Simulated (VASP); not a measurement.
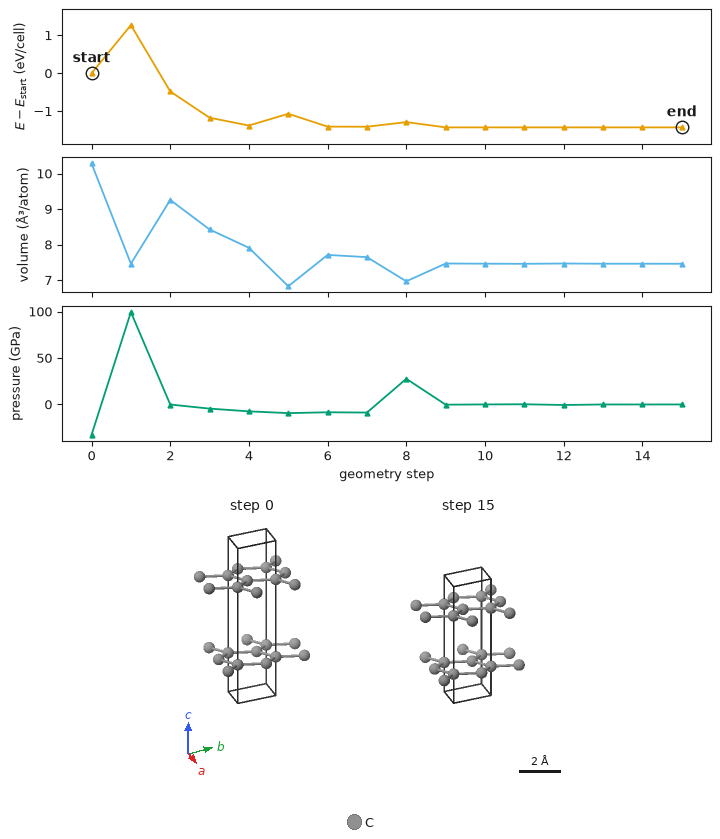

First and last geometry of a relaxation of a crystal of C (set up in P6_3/mmc), with the history of the run. A ball-and-stick model of the cell of the calculation, seen slightly off an axis.

The run lets cell and atoms move.

The calculation used Kohn-Sham DFT of a periodic cell, PBE with D3(BJ), VASP PAW PBE potentials, recommended (VASP 6.6.1).

Input file:
```
ALGO = Normal
EDIFF = 1E-7
EDIFFG = -0.002
ENCUT = 250
GGA = PE
IBRION = 2
ISIF = 3
ISMEAR = 0
IVDW = 12
LASPH = T
LCHARG = F
LREAL = F
LWAVE = F
NELM = 80
NSW = 80
PREC = Accurate
SIGMA = 0.02
```

Command:
```bash
cat potpaw_PBE.64/C/POTCAR > POTCAR
mpirun -np 1 vasp_std > vasp.out
```

Did the run converge, and what did it change?

It converged. Over 15 geometry steps the energy falls by 1.425 eV per cell of the calculation. All forces vanish by symmetry, so only the cell relaxes. Pressure: −32.72 GPa at the start and −0.01 GPa at the end. The atoms keep their places relative to the cell (all moves are under 0.005 Å). The volume changes by −27.4 %, with a = b 2.467 → 2.423 Å (−1.8 %), c 7.803 → 5.871 Å (−24.8 %). Some distances before and after: C–C 1.424 → 1.399 Å. The space group stays P6_3/mmc (No. 194). At step 1 the optimiser overshot: the energy rose above the start, and later steps came back. The volume changes by over a tenth within one run on a fixed set of plane waves, so the end point should be relaxed again from the new cell. It ran on 1 thread of Intel(R) Xeon(R) Platinum 8488C (Sapphire Rapids), with other jobs on the host.

The PBE+D3(BJ) cell relaxation behind this (4 atoms in its input) needed 86 s of wall time on one MPI rank of Intel Xeon Platinum 8488C (Sapphire Rapids). The machine was shared with other jobs.

A closer look at the VASP input:

There is a fault in the input of the VASP run above. ENCUT = 250 eV lies below the default cutoff (ENMAX) of the C potential. An incomplete basis shows most in the stress, where it acts as a false pressure (Pulay stress), and so also in a relaxed cell. The usual choice for stresses is about 1.3 times the largest ENMAX.

The run was repeated with this line in the INCAR, and nothing else changed:

```
ENCUT = 520
```

|  | first run | second run |
| --- | --- | --- |
| relaxed volume per atom (Å³) | 7.46 | 8.80 |
| relaxed length of the first cell vector (Å) | 2.423 | 2.466 |
| relaxed length of the third cell vector (Å) | 5.871 | 6.680 |

With the change the relaxed volume per atom grows by 1.34 Å³ (18 %). As far as this setting goes, the second run's values are the better ones. But the second run ends far from its input cell, whose plane waves it kept, so it should be relaxed again from there. The other settings and the input cell are as before, and weren't tested.

Both runs used VASP 6.6.1, the later one in a build with local bug fixes that don't change this comparison. The second took 219 s on one core of an Intel Xeon 6975P-C, on a shared host.
